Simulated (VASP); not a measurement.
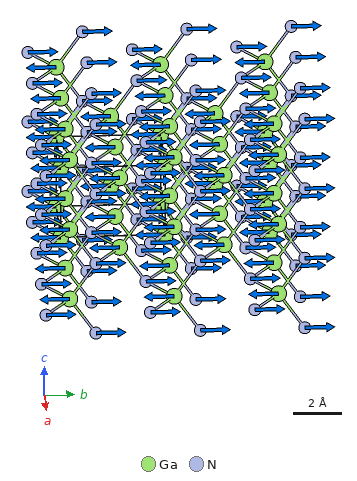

A relaxation of solid GaN (a generated structure, set up in Imm2). The starting structure is drawn; blue arrows show the displacements (the part carried along by the change of the cell is left out), 30 times their true length.

The picture is a ball-and-stick view of the cell of the calculation, repeated 3 × 2 × 2 with one cell outlined, seen from a free direction.

The run lets the atoms and part of the cell move.

All numbers below come from Kohn-Sham DFT of a periodic cell, LDA, VASP PAW LDA potentials, recommended (VASP 6.6.1).

Input file:
```
PREC = Accurate
ENCUT = 220
EDIFF = 1E-6
ISMEAR = 0
SIGMA = 0.02
LREAL = F
LASPH = T
NELM = 100
ALGO = Normal
ISIF = 3
LWAVE = F
LCHARG = F
GGA = CA
IBRION = 2
NSW = 60
EDIFFG = -0.02
LATTICE_CONSTRAINTS = .FALSE. .FALSE. .TRUE.
```

Launched with:
```bash
cat potpaw_LDA.64/Ga_d/POTCAR potpaw_LDA.64/N/POTCAR > POTCAR
mpirun -np 1 vasp_std > vasp.out
```

Q: What did the optimiser do to the structure, and how much energy did it gain?

A: The largest moves relative to the cell, 0.044 Å, are those of Ga and N atoms. By element the largest moves are Ga 0.044 Å, N 0.044 Å. Cell: a unchanged at 3.138 Å, b unchanged at 4.437 Å, c 3.247 → 2.851 Å (−12.2 %). Volume −12.2 %. Some distances before and after: Ga–N 1.966 → 1.861 Å, Ga–N 1.921 → 1.872 Å. Bond angles that change, for instance: N–Ga–N 111.3° → 100.0°, Ga–N–Ga 111.3° → 100.0°, N–Ga–N 109.5° → 113.8°. The space group stays Imm2 (No. 44). The energy falls by 1.637 eV per cell of the calculation in 8 geometry steps. Largest force component: 0.3 eV/Å at the start, 0.014 eV/Å at the end. The pressure goes from −88.22 to −41.32 GPa. At step 1 the optimiser overshot: the energy rose above the start, and later steps came back. The volume changes by over a tenth within one run on a fixed set of plane waves, so the end point should be relaxed again from the new cell. It ran on 1 thread of Intel(R) Xeon(R) Platinum 8488C (Sapphire Rapids), with other jobs on the host.

Run time: the LDA cell relaxation behind this (4 atoms in its input) took 14 s on one MPI rank of Intel Xeon Platinum 8488C (Sapphire Rapids). The machine was shared with other jobs.

A closer look at the VASP input:

A setting needs another look in the VASP run above. ENCUT = 220 eV lies below the default cutoff (ENMAX) of the N potential. An incomplete basis shows most in the stress, where it acts as a false pressure (Pulay stress), and so also in a relaxed cell. The usual choice for stresses is about 1.3 times the largest ENMAX.

So the calculation was run again with this line in the INCAR, and nothing else changed:

```
ENCUT = 520
```

|  | first run | second run |
| --- | --- | --- |
| relaxed volume per atom (Å³) | 9.92 | 11.05 |
| relaxed length of the third cell vector (Å) | 2.851 | 3.175 |
| gap on the k mesh (eV) | 1.65 | 1.90 |

With the change the relaxed volume per atom grows by 1.13 Å³ (11 %) and the gap rises by 0.25 eV. As far as this setting goes, the second run's values are the better ones. The other settings and the input cell are as before, and weren't tested. The table's cell vectors are those of the input file, which needn't be the axes named or drawn above. Both runs hold part of the cell fixed (LATTICE_CONSTRAINTS).

Both runs used VASP 6.6.1, the later one in a build with local bug fixes that don't change this comparison. The second took 11 s on one core of an Intel Xeon 6975P-C, on a shared host.
